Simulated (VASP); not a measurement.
# H on the Cu site in a supercell of Cu2O (Cuprite)

How easily does H on the Cu site form in Cu2O (Cuprite)? The host is relaxed first, then a supercell is run with and without the defect. The start is a cell from a database of measured crystal structures.

Method: PBE, no spin polarisation; plane waves and PAW (Cu, O), in the first sound run; inputs show where later runs differ, in VASP 6.6.1.

Experimental background.

“Phonons, Nature of Bonding and Their Relation to Anomalous Thermal Expansion Behavior of M2O (M=Au, Ag, Cu)” (2013, arxiv:1311.4701) quotes from earlier work for Cu2O, cuprite, simple cubic (powder, 293 K): lattice constant a (cubic lattice parameter) 4.268 Å [room-temperature value, includes thermal expansion effects].

For Cu2O, cuprite (literature value for bulk), “Importance of surface oxygen vacancies for ultrafast hot carrier relaxation and transport in Cu2O” (2021, arxiv:2103.03167) quotes earlier work: band gap (direct band gap, experimental column) 2.17 eV.

Most raw output is cut from this account.

The database entry behind the starting cell differs from later determinations by our own check (0.1 to 0.3 % short, probably kX units), so it need not match the best structure at ambient conditions.

## Step 1: The host crystal

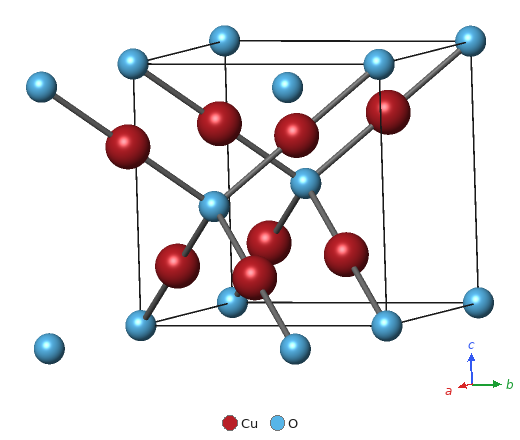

The starting structure, seen slightly off an axis (copper red, oxygen blue). 2×1×1 cells are drawn. Bonds to atoms that aren't drawn are left out. Some periodic images of atoms are drawn too.

Structure file:

```cif
data_structure
_symmetry_space_group_name_H-M 'P 1'
_symmetry_Int_Tables_number 1
_cell_length_a 4.2600
_cell_length_b 4.2600
_cell_length_c 4.2600
_cell_angle_alpha 90.000
_cell_angle_beta 90.000
_cell_angle_gamma 90.000
_cell_volume 77.31
loop_
_atom_site_label
_atom_site_type_symbol
_atom_site_fract_x
_atom_site_fract_y
_atom_site_fract_z
_atom_site_occupancy
Cu1 Cu 0.75000 0.25000 0.75000 1
Cu2 Cu 0.75000 0.75000 0.25000 1
Cu3 Cu 0.25000 0.75000 0.75000 1
Cu4 Cu 0.25000 0.25000 0.25000 1
O5 O 0.50000 0.50000 0.50000 1
O6 O 0.00000 0.00000 0.00000 1
```

## Step 2: Relaxing the host crystal

The later steps need the crystal at this functional's own lattice; a raised cutoff keeps the stress reliable while the cell changes.

File INCAR:

```
SYSTEM = Cu2O
PREC = Accurate
ENCUT = 520
EDIFF = 1E-06
NELM = 120
ISMEAR = 0
SIGMA = 0.05
LREAL = .FALSE.
ALGO = Normal
GGA = PE
NBANDS = 34
LORBIT = 11
LWAVE = .FALSE.
LCHARG = .FALSE.
KPAR = 4
IBRION = 2
NSW = 40
ISIF = 3
EDIFFG = -0.02
POTIM = 0.4
```

File POSCAR:

```
Cu2O
1.0
    4.2600000000      0.0000000000      0.0000000000
    0.0000000000      4.2600000000      0.0000000000
    0.0000000000      0.0000000000      4.2600000000
Cu O
4 2
Direct
    0.7500000000      0.2500000000      0.7500000000
    0.7500000000      0.7500000000      0.2500000000
    0.2500000000      0.7500000000      0.7500000000
    0.2500000000      0.2500000000      0.2500000000
    0.5000000000      0.5000000000      0.5000000000
    0.0000000000      0.0000000000      0.0000000000
```

File KPOINTS:

```
Automatic mesh
0
Gamma
5 5 5
0 0 0
```

PAW data sets: Cu and O (PBE family, release 64).

The run is started by

```sh
$ mpirun -np 4 vasp_std
```

Elapsed: 38 s, on 4 MPI ranks of AMD EPYC 7R43, shared host; peak memory 0.63 GiB.

This run has no spin polarisation, although Cu can carry a moment. The gap is read on the k-mesh alone, so it is an upper bound where the band edges lie off the mesh. LASPH is off, so gradient terms of the non-spherical density inside the spheres are left out; for open d or f shells this can shift gaps and moments. The run keeps the 48 symmetry operations of its start, so it cannot find a distortion of lower symmetry.

Step by step:

| step | energy less that of the first step (eV) | largest force (eV/Å) | pressure (GPa) | volume (Å³) |
| --- | --- | --- | --- | --- |
| 1 | 0.0000 | 0.0000 | 4.15 | 77.31 |
| 2 | -0.0338 | 0.0000 | -0.48 | 80.33 |
| 3 | -0.0343 | 0.0000 | -0.01 | 80.00 |

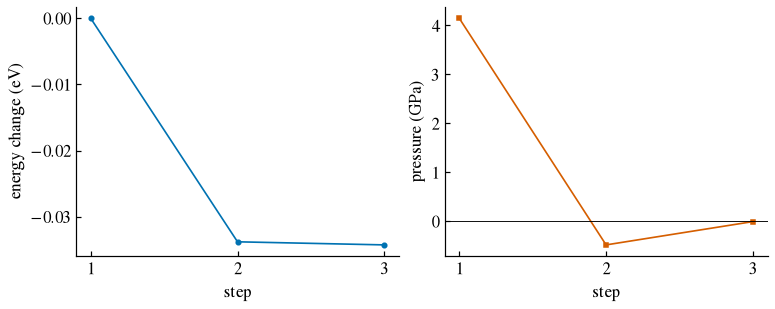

Energy and pressure along the relaxation.

| conventional cell, symmetrised | before | after | change |
| --- | --- | --- | --- |
| a (Å) | 4.260 | 4.309 | +1.1 % |
| b (Å) | 4.260 | 4.309 | +1.1 % |
| c (Å) | 4.260 | 4.309 | +1.1 % |
| volume (Å³/atom) | 12.88 | 13.33 | +3.5 % |

Final coordinates:

```xyz
6
Lattice="4.3089 0.0000 0.0000 0.0000 4.3089 0.0000 0.0000 0.0000 4.3089" Properties=species:S:1:pos:R:3 pbc="T T T"
Cu    3.2317    1.0772    3.2317
Cu    3.2317    3.2317    1.0772
Cu    1.0772    3.2317    3.2317
Cu    1.0772    1.0772    1.0772
O     2.1544    2.1544    2.1544
O     0.0000    0.0000    0.0000
```

A gap read on the k-mesh alone can miss the band edges.

Numbers from this step:

- electronic cycles: 34
- electrons: 56
- free energy (TOTEN): -27.25 eV
- Fermi energy: 4.618 eV
- metallic: no
- gap on the k-mesh: 0.4446 eV
- least direct gap on the k-mesh: 0.4446 eV

The run ended after 3 ionic steps, 0.034 eV below its first step, once forces and stress met EDIFFG = -0.02.

## Step 3: The host's dielectric tensor, for the charge correction

Charged cells interact with their images through the host's screening, so the correction needs its dielectric constant.

File INCAR:

```
SYSTEM = Cu2O
PREC = Accurate
ENCUT = 400
EDIFF = 1E-08
NELM = 120
ISMEAR = 0
SIGMA = 0.05
LREAL = .FALSE.
ALGO = Normal
GGA = PE
NBANDS = 34
LWAVE = .FALSE.
LCHARG = .FALSE.
KPAR = 4
LEPSILON = .TRUE.
IBRION = 8
NSW = 1
```

Edit POSCAR of step 2 so:

```diff
@@ -2,5 +2,5 @@
 1.0
-    4.2600000000      0.0000000000      0.0000000000
-    0.0000000000      4.2600000000      0.0000000000
-    0.0000000000      0.0000000000      4.2600000000
+    4.3088677702      0.0000000000      0.0000000000
+    0.0000000000      4.3088677702      0.0000000000
+    0.0000000000      0.0000000000      4.3088677702
 Cu O
```

KPOINTS is that of step 2.

The run is started by

```sh
$ mpirun -np 4 vasp_std
```

Wall time 3.9 min (4 MPI ranks); peak memory 0.98 GiB.

Energies printed during the response cycles are not total energies of the cell. With a direct gap this small, the dielectric response converges slowly with the mesh, so tensor and charges are uncertain; a mesh that holds the point of the least gap tends to give too large a tensor.

Numbers from this step:

| Quantity | Value |
| --- | --- |
| pressure of the cell | -2.908 GPa |
| largest force of the cell | 0 eV/Å |
| Fermi energy | 4.620 eV |
| gap on the k-mesh | 0.4420 eV |
| least direct gap on the k-mesh | 0.4420 eV |

Electronic dielectric tensor with local fields:

```
9.36 0.00 0.00
0.00 9.36 0.00
0.00 0.00 9.36
```

Ionic part of the static dielectric tensor:

```
0.8924 0.0000 0.0000
0.0000 0.8924 0.0000
0.0000 0.0000 0.8924
```

Born effective charge (e), principal values of the symmetric part by kind of site:

| atom | atoms with these values | low | middle | high | mean |
| --- | --- | --- | --- | --- | --- |
| Cu1 | 4 | 0.42 | 0.42 | 1.70 | 0.85 |
| O5 | 2 | -1.69 | -1.69 | -1.69 | -1.69 |

In full for Cu1:

```
 0.85 -0.43  0.43
-0.43  0.85 -0.43
 0.43 -0.43  0.85
```

Lines of the infrared spectrum (strongest = 100):

| position (cm⁻¹) | lines merged | squared mode dipole, relative |
| --- | --- | --- |
| 80 | 3 | 0.0 |
| 93 | 2 | 0.0 |
| 149 | 3 | 1.8 |
| 342 | 1 | 0.0 |
| 497 | 3 | 0.0 |
| 613 | 3 | 100 |

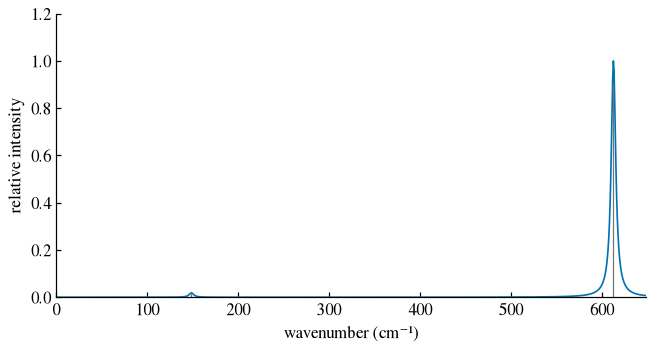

The infrared spectrum, broadened with Lorentzians of width 6 cm⁻¹; bars mark the lines.

The electrons screen with a mean of 9.36 and the ions add 0.89; the sum enters the correction.

## Step 4: The perfect supercell

System of this step: Cu2O (Cuprite). Symmetry: Pn-3m, No. 224, cubic system. The conventional cell has a = 4.309 Å, b = 4.309 Å, c = 4.309 Å, α = 90.00°, β = 90.00°, γ = 90.00°. Nearest to Cu lie 2 O at 1.87 Å. Nearest to O lie 4 Cu at 1.87 Å. Farther neighbours and most contacts between anions are not listed.

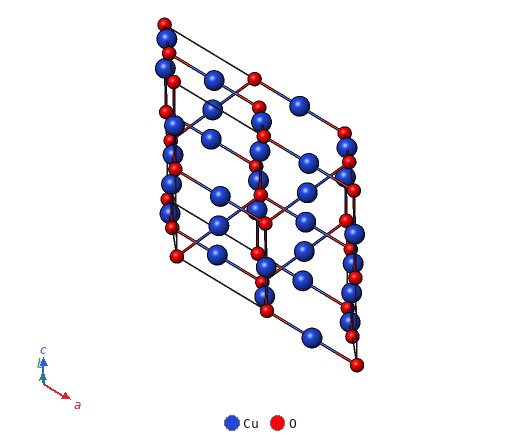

The cell of this step (copper blue, oxygen red). Some periodic images of atoms are drawn too.

The same cell, mesh and cutoff without the defect give the energy to subtract and, in a gapped host, the band edges to count from, so that most errors cancel.

File INCAR:

```
SYSTEM = Cu2O
PREC = Normal
ENCUT = 400
EDIFF = 1E-05
NELM = 120
ISMEAR = 0
SIGMA = 0.05
LREAL = Auto
ALGO = Fast
GGA = PE
NBANDS = 138
LORBIT = 11
LWAVE = .FALSE.
LCHARG = .FALSE.
NCORE = 4
```

File POSCAR:

```
Cu2O
1.0
   -4.3088677702      4.3088677702      4.3088677702
    4.3088677702     -4.3088677702      4.3088677702
    4.3088677702      4.3088677702     -4.3088677702
Cu O
16 8
Direct
    0.5000000000      0.7500000000      0.5000000000
    0.0000000000      0.2500000000      0.5000000000
    0.0000000000      0.7500000000      0.0000000000
    0.5000000000      0.2500000000      0.0000000000
    0.5000000000      0.5000000000      0.7500000000
    0.0000000000      0.0000000000      0.7500000000
    0.0000000000      0.5000000000      0.2500000000
    0.5000000000      0.0000000000      0.2500000000
    0.7500000000      0.5000000000      0.5000000000
    0.2500000000      0.0000000000      0.5000000000
    0.2500000000      0.5000000000      0.0000000000
    0.7500000000      0.0000000000      0.0000000000
    0.2500000000      0.2500000000      0.2500000000
    0.7500000000      0.7500000000      0.2500000000
    0.7500000000      0.2500000000      0.7500000000
    0.2500000000      0.7500000000      0.7500000000
    0.5000000000      0.5000000000      0.5000000000
    0.0000000000      0.0000000000      0.5000000000
    0.0000000000      0.5000000000      0.0000000000
    0.5000000000      0.0000000000      0.0000000000
    0.0000000000      0.0000000000      0.0000000000
    0.5000000000      0.5000000000      0.0000000000
    0.5000000000      0.0000000000      0.5000000000
    0.0000000000      0.5000000000      0.5000000000
```

File KPOINTS:

```
Automatic mesh
0
Gamma
2 2 2
0 0 0
```

The run is started by

```sh
$ mpirun -np 4 vasp_std
```

It took 52 s on 4 MPI ranks; peak memory 0.51 GiB; 3.4 min of CPU time.

This step gave:

| Item | Value |
| --- | --- |
| electronic cycles | 16 |
| electrons | 224 |
| free energy (TOTEN) | -109.1453 eV |
| Fermi energy | 4.627 eV |

No direct gap is given, since this cell folds other wave vectors onto the zone centre.

At this cutoff and mesh the cell shows a pressure of -2.8 GPa, where the relaxation had removed it: an error of the smaller basis, which host and defect cells share.

The perfect cell has a gap of 0.44 eV on this mesh, with its valence-band top at 4.406 eV, and charged states follow.

## Step 5: Relaxing the atoms

This step: PBE; plane waves and PAW (H) (VASP 6.6.1).

System of this step: H2. The cell holds 2 atoms: 2 H. Cell: a = 11.000 Å, b = 11.500 Å, c = 13.000 Å, α = 90.0°, β = 90.0°, γ = 90.0°. Vacuum lies along a, b and c.

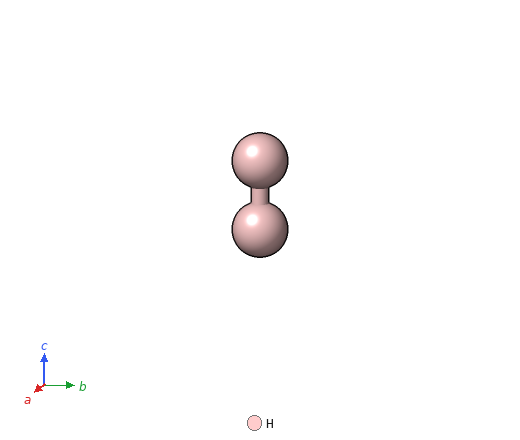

The cell of this step (hydrogen pink).

The reference for H is the H2 molecule, relaxed in a box at the cutoff of the large cell.

File INCAR:

```
SYSTEM = H
PREC = Normal
ENCUT = 400
EDIFF = 1E-05
NELM = 120
ISMEAR = 0
SIGMA = 0.01
LREAL = Auto
ALGO = Fast
GGA = PE
NBANDS = 7
LORBIT = 11
LWAVE = .FALSE.
LCHARG = .FALSE.
NCORE = 4
IBRION = 2
NSW = 20
ISIF = 2
EDIFFG = -0.03
POTIM = 0.4
MAXMIX = 40
ISYM = 0
```

File POSCAR:

```
H
1.0
   11.0000000000      0.0000000000      0.0000000000
    0.0000000000     11.5000000000      0.0000000000
    0.0000000000      0.0000000000     13.0000000000
H
2
Direct
    0.5000000000      0.5000000000      0.4715384600
    0.5000000000      0.5000000000      0.5284615400
```

File KPOINTS:

```
Automatic mesh
0
Gamma
1 1 1
0 0 0
```

PAW data sets: H (PBE family, release 64).

The run is started by

```sh
$ mpirun -np 4 vasp_gam
```

Run time: 12 s. Hardware: 4 MPI ranks; peak memory 0.69 GiB; 44 s of CPU time.

Step by step:

| step | energy less that of the first step (eV) | largest force (eV/Å) |
| --- | --- | --- |
| 1 | 0.0000 | 0.3856 |
| 2 | 0.0037 | 0.6020 |
| 3 | -0.0021 | 0.0047 |

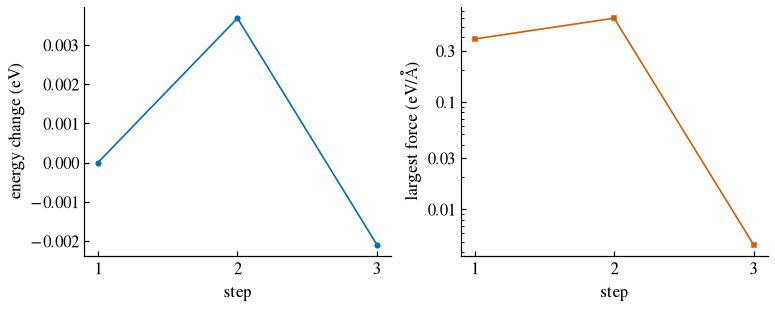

Energy and largest force along the relaxation.

The relaxed structure:

```xyz
2
Lattice="11.0000 0.0000 0.0000 0.0000 11.5000 0.0000 0.0000 0.0000 13.0000" Properties=species:S:1:pos:R:3
H     5.5000    5.7500    6.1245
H     5.5000    5.7500    6.8755
```

Numbers from this step:

- electronic cycles: 27
- electrons: 2
- free energy (TOTEN): -6.760 eV
- gap between the highest filled and lowest empty level: 10.18 eV

The run ended after 3 ionic steps, 0.002 eV below its first step, once the forces on the free atoms met EDIFFG = -0.03.

Energy at zero smearing: -6.75950 eV.

## Step 6: Reference Cu

This step: PBE; plane waves and PAW (Cu) (VASP 6.6.1).

System of this step: Cu. It takes space group Fm-3m (No. 225, cubic). The conventional cell has a = 3.610 Å, b = 3.610 Å, c = 3.610 Å, α = 90.00°, β = 90.00°, γ = 90.00°. Cu has 12 Cu at 2.55 Å nearest.

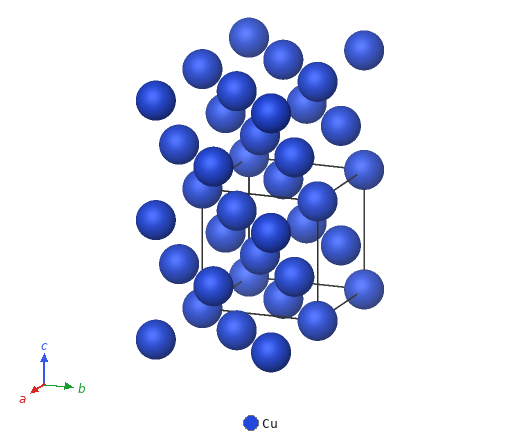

The cell of this step (copper blue). 2×1×2 conventional cells are drawn. Some periodic images of atoms are drawn too.

The reference for Cu is its crystal, relaxed at the cutoff of the large cell.

File INCAR:

```
SYSTEM = Cu
PREC = Normal
ENCUT = 400
EDIFF = 1E-05
NELM = 120
ISMEAR = 1
SIGMA = 0.1
LREAL = Auto
ALGO = Fast
GGA = PE
NBANDS = 11
LORBIT = 11
LWAVE = .FALSE.
LCHARG = .FALSE.
KPAR = 4
IBRION = 2
NSW = 25
ISIF = 3
EDIFFG = -0.02
POTIM = 0.4
```

File POSCAR:

```
Cu
1.0
    0.0000000000      1.8050000000      1.8050000000
    1.8050000000      0.0000000000      1.8050000000
    1.8050000000      1.8050000000      0.0000000000
Cu
1
Direct
    0.0000000000      0.0000000000      0.0000000000
```

File KPOINTS:

```
Automatic mesh
0
Gamma
13 13 13
0 0 0
```

PAW data sets: Cu (PBE family, release 64).

The run is started by

```sh
$ mpirun -np 4 vasp_std
```

It took 6.6 s on 4 MPI ranks; peak memory 0.3 GiB.

This run has no spin polarisation. Its electron count is odd, so without a moment it is a metal by construction.

Step by step:

| step | energy less that of the first step (eV) | largest force (eV/Å) | pressure (GPa) | volume (Å³) |
| --- | --- | --- | --- | --- |
| 1 | 0.0000 | 0.0000 | 0.99 | 11.76 |
| 2 | -0.0009 | 0.0000 | -0.92 | 11.86 |
| 3 | -0.0009 | 0.0000 | 2.24 | 11.85 |
| 4 | -0.0009 | 0.0000 | 0.01 | 11.86 |

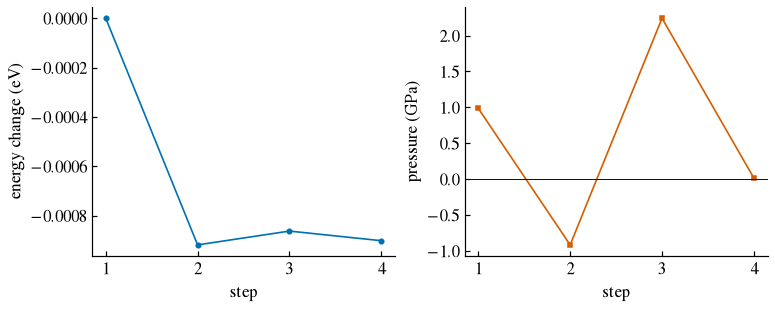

Energy and pressure along the relaxation.

| conventional cell, symmetrised | before | after | change |
| --- | --- | --- | --- |
| a (Å) | 3.610 | 3.620 | +0.3 % |
| b (Å) | 3.610 | 3.620 | +0.3 % |
| c (Å) | 3.610 | 3.620 | +0.3 % |
| volume (Å³/atom) | 11.76 | 11.86 | +0.8 % |

Final coordinates:

```xyz
1
Lattice="0.0000 1.8099 1.8099 1.8099 0.0000 1.8099 1.8099 1.8099 0.0000" Properties=species:S:1:pos:R:3 pbc="T T T"
Cu    0.0000    0.0000    0.0000
```

This step gave:

| Property | Result |
| --- | --- |
| electronic cycles | 25 |
| electrons | 11 |
| free energy (TOTEN) | -3.728 eV |
| Fermi energy | 7.747 eV |
| metallic | yes |

The run ended after 4 ionic steps, 0.001 eV below its first step, once forces and stress met EDIFFG = -0.02.

Energy at zero smearing: -3.72831 eV.

## Step 7: Relaxing the atoms

This step: PBE, spin-polarised, with small moments to start from; plane waves and PAW (O) (VASP 6.6.1).

System of this step: O2. The cell holds 2 atoms: 2 O. Its edges and angles: a = 11.000 Å, b = 11.500 Å, c = 14.000 Å, α = 90.0°, β = 90.0°, γ = 90.0°. Vacuum lies along a, b and c.

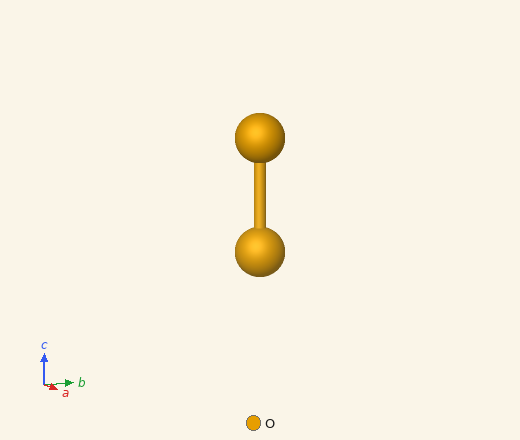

The cell of this step (oxygen orange).

O is not exchanged here; its energy serves the host's formation enthalpy.

File INCAR:

```
SYSTEM = O
PREC = Normal
ENCUT = 400
EDIFF = 1E-05
NELM = 120
ISMEAR = 0
SIGMA = 0.01
LREAL = Auto
ALGO = Fast
GGA = PE
NBANDS = 13
ISPIN = 2
MAGMOM = 1 1
LORBIT = 11
LWAVE = .FALSE.
LCHARG = .FALSE.
NCORE = 4
IBRION = 2
NSW = 20
ISIF = 2
EDIFFG = -0.03
POTIM = 0.4
MAXMIX = 40
ISYM = 0
```

File POSCAR:

```
O
1.0
   11.0000000000      0.0000000000      0.0000000000
    0.0000000000     11.5000000000      0.0000000000
    0.0000000000      0.0000000000     14.0000000000
O
2
Direct
    0.5000000000      0.5000000000      0.4567857100
    0.5000000000      0.5000000000      0.5432142900
```

File KPOINTS:

```
Automatic mesh
0
Gamma
1 1 1
0 0 0
```

PAW data sets: O (PBE family, release 64).

The run is started by

```sh
$ mpirun -np 4 vasp_gam
```

It took 56 s on 4 MPI ranks; peak memory 0.95 GiB.

The steps of the relaxation:

| step | energy less that of the first step (eV) | largest force (eV/Å) |
| --- | --- | --- |
| 1 | 0.0000 | 1.9082 |
| 2 | 0.3880 | 5.7787 |
| 3 | -0.0224 | 0.0648 |
| 4 | -0.0224 | 0.0099 |

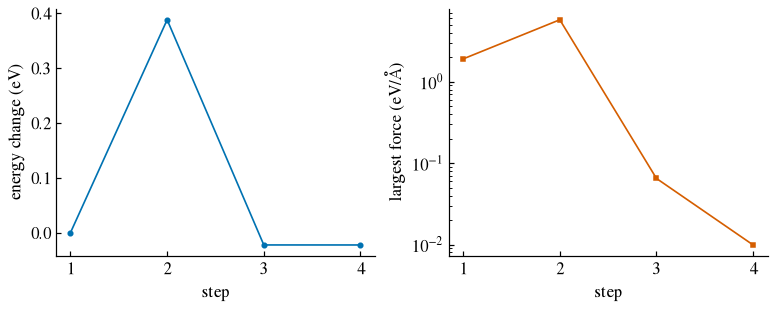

Energy and largest force along the relaxation.

The atoms that moved most (Å):

| atom | dx | dy | dz | length |
| --- | --- | --- | --- | --- |
| O1 | 0.000 | 0.000 | -0.012 | 0.012 |
| O2 | 0.000 | 0.000 | 0.012 | 0.012 |

The relaxed structure:

```xyz
2
Lattice="11.0000 0.0000 0.0000 0.0000 11.5000 0.0000 0.0000 0.0000 14.0000" Properties=species:S:1:pos:R:3
O     5.5000    5.7500    6.3828
O     5.5000    5.7500    7.6172
```

Numbers from this step:

```yaml
electronic_cycles: 48
electrons: 12
free_energy_toten: -9.862 eV
moment_of_the_cell_from_the_last_line_of_the_log: 2 μB
gap_between_the_highest_filled_and_lowest_empty_level: 2.273 eV
```

Spin moment in the PAW sphere by atom:

| atom | spin moment in the PAW sphere (μB) |
| --- | --- |
| O1 | 0.815 |
| O2 | 0.815 |

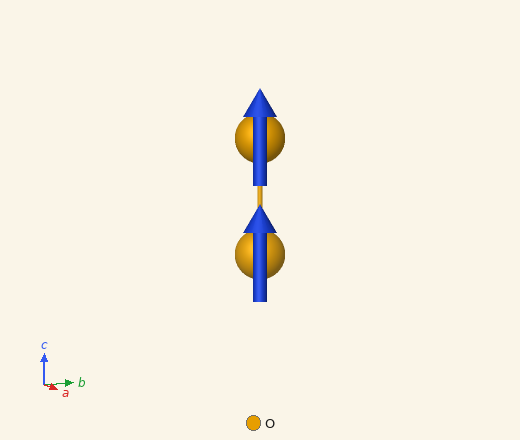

Spin moment in the PAW sphere as arrows, the longest 0.815 μB. Up and down stand for the sign. Arrows give size and sign along the axis of quantisation, drawn up and down the page.

The run ended after 4 ionic steps, 0.022 eV below its first step, once the forces on the free atoms met EDIFFG = -0.03.

Energy at zero smearing: -9.86164 eV.

## Going back: LASPH was left off and too coarse a k mesh for the dielectric tensor

The input of the dielectric run in step 3 doesn't set LASPH, which is off by default. Inside the PAW spheres, exchange and correlation then miss part of what the density's non-spherical shape contributes. That usually matters most for d and f shells, such as those of Cu, and VASP doesn't warn of it.

The dielectric tensor of the same run comes from a 5×5×5 mesh. It converges far more slowly with the k mesh than the energy does, because the transitions with the least energy weigh most and often lie in a small part of the zone. VASP doesn't warn of that, so only denser meshes can show it.

The rerun turns LASPH on and has a denser mesh (without the modes, to save time). Changes to INCAR:

```diff
-IBRION = 8
-NSW = 1
+LASPH = .TRUE.
```

KPOINTS:

```
Automatic mesh
0
Gamma
10 10 10
0 0 0
```

VASP rounds the bands to 36 for these ranks. The runs of the test:

| run | LASPH | k mesh | ε∞ xx | Born charge xx of the first O (e) | wall time |
| --- | --- | --- | --- | --- | --- |
| first run | off | 5×5×5 | 9.356 | -1.690 | 3.9 min |
| the same again | off | 5×5×5 | 9.356 | -1.690 | 37 s |
| test | on | 8×8×8 | 8.799 | -1.635 | 70 s |
| rerun | on | 10×10×10 | 8.724 | -1.628 | 1.7 min |

The last two rows agree within 0.076 in ε∞ and 0.007 e, so these results are converged in these settings to about that. The first run was on 4 MPI ranks of AMD EPYC 7R43 (Zen 3), shared host. The new runs used another build of VASP 6.6.1, on 16 MPI ranks of AMD EPYC (Zen 3) in a virtual machine, shared host.

ε∞ xx goes from 9.356 to 8.724 (-6.8 %) and the Born charge xx of the first O goes from -1.690 to -1.628 e (-3.7 %). These values supersede the first ones. Other numbers and conclusions above still rest on the first settings, and may be off too.

(Continued in part 2 of 3.)

[Lines on the potential files, build, host, timing and source positions are cut from VASP's logs without a mark.]

[Logs are printed without paths, hosts, clocks, repeated set-up lines and the standing remarks that a program may print on its own settings, such as how far it seeks lower states.]

[Hosts, paths, dates, database ids (printed as entryN), source tags and the programs' standing remarks are cut or masked in the printed files.]

[Runs that stopped without an error message from VASP are left out.]

[In band tables of VASP the shares of atoms and orbitals are scaled to a sum of 1 inside the atoms' spheres.]
